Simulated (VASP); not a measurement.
## GaN: geometry relaxation (part 3 of 3)

Continued. System: GaN (F-43m, 2 atoms in the cell). Method: Kohn-Sham DFT of a periodic cell, PBE, VASP PAW PBE potentials, recommended, no spin polarisation (VASP 6.6.1); cutoff 250 eV, 12×12×12 k-mesh, Gaussian smearing of 0.02 eV. The structure derives from a Materials Project entry.

Geometry of the input (Å; fractional positions):
```
-0.0000  2.1678  2.1678
2.1678  0.0000  2.1678
2.1678  2.1678  -0.0000
Ga 0.0000  0.0000  0.0000
N  0.7500  0.7500  0.7500
```

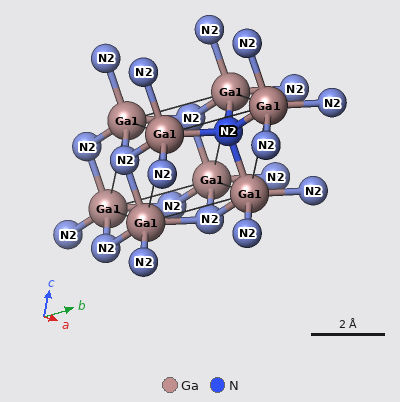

**Figure 1.** The geometry at step 6, counting from 0 (ball-and-stick view of the cell of the calculation, seen slightly off an axis; neighbours outside the cell are drawn fainter; atoms are numbered from 1 in the order of the input).

**Trajectory as extended XYZ, continued**
```
2
Lattice="-0.0000 2.1445 2.1445 2.1445 0.0000 2.1445 2.1445 2.1445 0.0000" Properties=species:S:1:pos:R:3:forces:R:3 step=5 energy=-11.88644
Ga    0.0000    0.0000    0.0000    0.0000   0.0000   0.0000
N     3.2167    3.2167    3.2167    0.0000   0.0000   0.0000
2
Lattice="-0.0000 2.1435 2.1435 2.1435 -0.0000 2.1435 2.1435 2.1435 0.0000" Properties=species:S:1:pos:R:3:forces:R:3 step=6 energy=-11.88649
Ga    0.0000    0.0000    0.0000    0.0000   0.0000   0.0000
N     3.2153    3.2153    3.2153    0.0000   0.0000   0.0000
```

**Key numbers**

- outcome: converged
- space group (tolerance 0.01 Å): F-43m (216)
- electrons treated: 18
- free energy: −11.8865 eV
- gap on the k-point mesh: 2.32 eV
- pressure: 0.00 GPa
- final volume: 19.70 Å³
- largest force (length of the vector) at the end: under 0.001 eV/Å
- final cell: a = 3.031 Å, b = 3.031 Å, c = 3.031 Å, α = 60.00°, β = 60.00°, γ = 60.00°
- hardware: 1 thread of AMD EPYC (Zen 3), 1656 GiB of memory available, shared host
- wall time: 33 s
- peak memory: 0.09 GiB

A closer look at the VASP input:

There is a fault in the input of the VASP run above. ENCUT = 250 eV lies below the default cutoff (ENMAX) of the N potential. An incomplete basis shows most in the stress, where it acts as a false pressure (Pulay stress), and so also in a relaxed cell. The usual choice for stresses is about 1.3 times the largest ENMAX.

The run was repeated with this line in the INCAR, and nothing else changed:

```
ENCUT = 520
```

|  | first run | second run |
| --- | --- | --- |
| relaxed volume per atom (Å³) | 9.85 | 11.75 |
| relaxed length of the first cell vector (Å) | 3.031 | 3.215 |
| gap on the k mesh (eV) | 2.32 | 1.56 |

With the change the relaxed volume per atom grows by 1.90 Å³ (19 %) and the gap falls by 0.76 eV. As far as this setting goes, the second run's values are the better ones. But the second run ends far from its input cell, whose plane waves it kept, so it should be relaxed again from there. The other settings and the input cell are as before, and weren't tested.

Both runs used VASP 6.6.1, the later one in a build with local bug fixes that don't change this comparison. The second took 84 s on one core of an Intel Xeon 6975P-C, on a shared host.

The run was launched with:

```sh
cat potpaw_PBE.64/Ga_d/POTCAR potpaw_PBE.64/N/POTCAR > POTCAR
mpirun -np 1 vasp_std > vasp.out
```
